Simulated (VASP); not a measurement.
Geometry relaxation of SrTiO3 (part 6 of 6)

SrTiO3 (P4/mmm, 5 atoms in the cell); Kohn-Sham DFT of a periodic cell, LDA, VASP PAW LDA potentials, recommended, no spin polarisation (VASP 6.6.1); cutoff 220 eV, 3×3×4 k-mesh, Gaussian smearing of 0.02 eV. The structure was built on a prototype by a generator; it need not be a known phase.

Geometry of the input (Å; fractional positions):
```
4.0281  0.0000  0.0000
0.0000  4.0281  0.0000
0.0000  0.0000  3.7786
Sr 0.0000  0.0000  0.0000
Ti 0.5000  0.5000  0.5000
O  0.5000  0.5000  0.0000
O  0.5000  0.0000  0.5000
O  0.0000  0.5000  0.5000
```

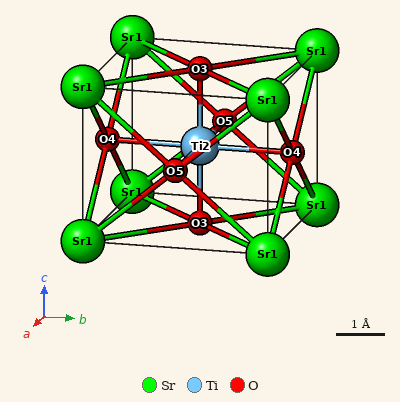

The geometry at step 7, counting from 0 (ball-and-stick view of the cell of the calculation, seen slightly off an axis; atoms are numbered from 1 in the order of the input).

## Trajectory as extended XYZ, continued
```
5
Lattice="4.0281 0.0000 0.0000 0.0000 4.0281 0.0000 0.0000 0.0000 3.3610" Properties=species:S:1:pos:R:3:forces:R:3 step=6 energy=-47.96078
Sr    0.0000    0.0000    0.0000    0.0000   0.0000   0.0000
Ti    2.0140    2.0140    1.6805    0.0000   0.0000   0.0000
O     2.0140    2.0140    0.0000    0.0000   0.0000   0.0000
O     2.0140    0.0000    1.6805    0.0000   0.0000   0.0000
O     0.0000    2.0140    1.6805    0.0000   0.0000   0.0000
5
Lattice="4.0281 0.0000 0.0000 0.0000 4.0281 0.0000 0.0000 0.0000 3.3736" Properties=species:S:1:pos:R:3:forces:R:3 step=7 energy=-47.95937
Sr    0.0000    0.0000    0.0000    0.0000   0.0000   0.0000
Ti    2.0140    2.0140    1.6868    0.0000   0.0000   0.0000
O     2.0140    2.0140    0.0000    0.0000   0.0000   0.0000
O     2.0140    0.0000    1.6868    0.0000   0.0000   0.0000
O     0.0000    2.0140    1.6868    0.0000   0.0000   0.0000
5
Lattice="4.0281 0.0000 0.0000 0.0000 4.0281 0.0000 0.0000 0.0000 3.3644" Properties=species:S:1:pos:R:3:forces:R:3 step=8 energy=-47.96102
Sr    0.0000    0.0000    0.0000    0.0000   0.0000   0.0000
Ti    2.0140    2.0140    1.6822    0.0000   0.0000   0.0000
O     2.0140    2.0140    0.0000    0.0000   0.0000   0.0000
O     2.0140    0.0000    1.6822    0.0000   0.0000   0.0000
O     0.0000    2.0140    1.6822    0.0000   0.0000   0.0000
```

## Key numbers

- outcome: converged
- space group (tolerance 0.01 Å): P4/mmm (123)
- electrons treated: 40
- free energy: −47.9610 eV
- Fermi energy: 4.482 eV
- gap on the k-point mesh: 1.98 eV
- pressure: −81.66 GPa
- final volume: 54.59 Å³
- largest force (length of the vector) at the end: under 0.001 eV/Å
- final cell: a = 4.028 Å, b = 4.028 Å, c = 3.364 Å, α = 90.00°, β = 90.00°, γ = 90.00°
- hardware: 1 thread of Intel Xeon (Granite Rapids), 160 GiB of memory available, shared host
- wall time: 61 s
- peak memory: 0.12 GiB

## Notes

The volume changed by more than 5 % on the plane waves of the start, so the result carries a basis error; a second relaxation from the end is advised.

Follow-up:

A setting needs another look in the VASP run above. ENCUT = 220 eV lies below the default cutoff (ENMAX) of the O potential. An incomplete basis shows most in the stress, where it acts as a false pressure (Pulay stress), and so also in a relaxed cell. The usual choice for stresses is about 1.3 times the largest ENMAX.

So the calculation was run again with this line in the INCAR, and nothing else changed:

```
ENCUT = 520
```

|  | first run | second run |
| --- | --- | --- |
| relaxed volume per atom (Å³) | 10.92 | 12.26 |
| relaxed length of the third cell vector (Å) | 3.364 | 3.777 |
| gap on the k mesh (eV) | 1.98 | 1.84 |

With the change the relaxed volume per atom grows by 1.34 Å³ (12 %) and the gap falls by 0.14 eV. As far as this setting goes, the second run's values are the better ones. The other settings and the input cell are as before, and weren't tested. Both runs hold part of the cell fixed (LATTICE_CONSTRAINTS).

Both runs used VASP 6.6.1, the later one in a build with local bug fixes that don't change this comparison. The second took 35 s on one core of an Intel Xeon 6975P-C, on a shared host.

The run was started with:

```sh
cat potpaw_LDA.64/Sr_sv/POTCAR potpaw_LDA.64/Ti_sv/POTCAR potpaw_LDA.64/O/POTCAR > POTCAR
mpirun -np 1 vasp_std > vasp.out
```
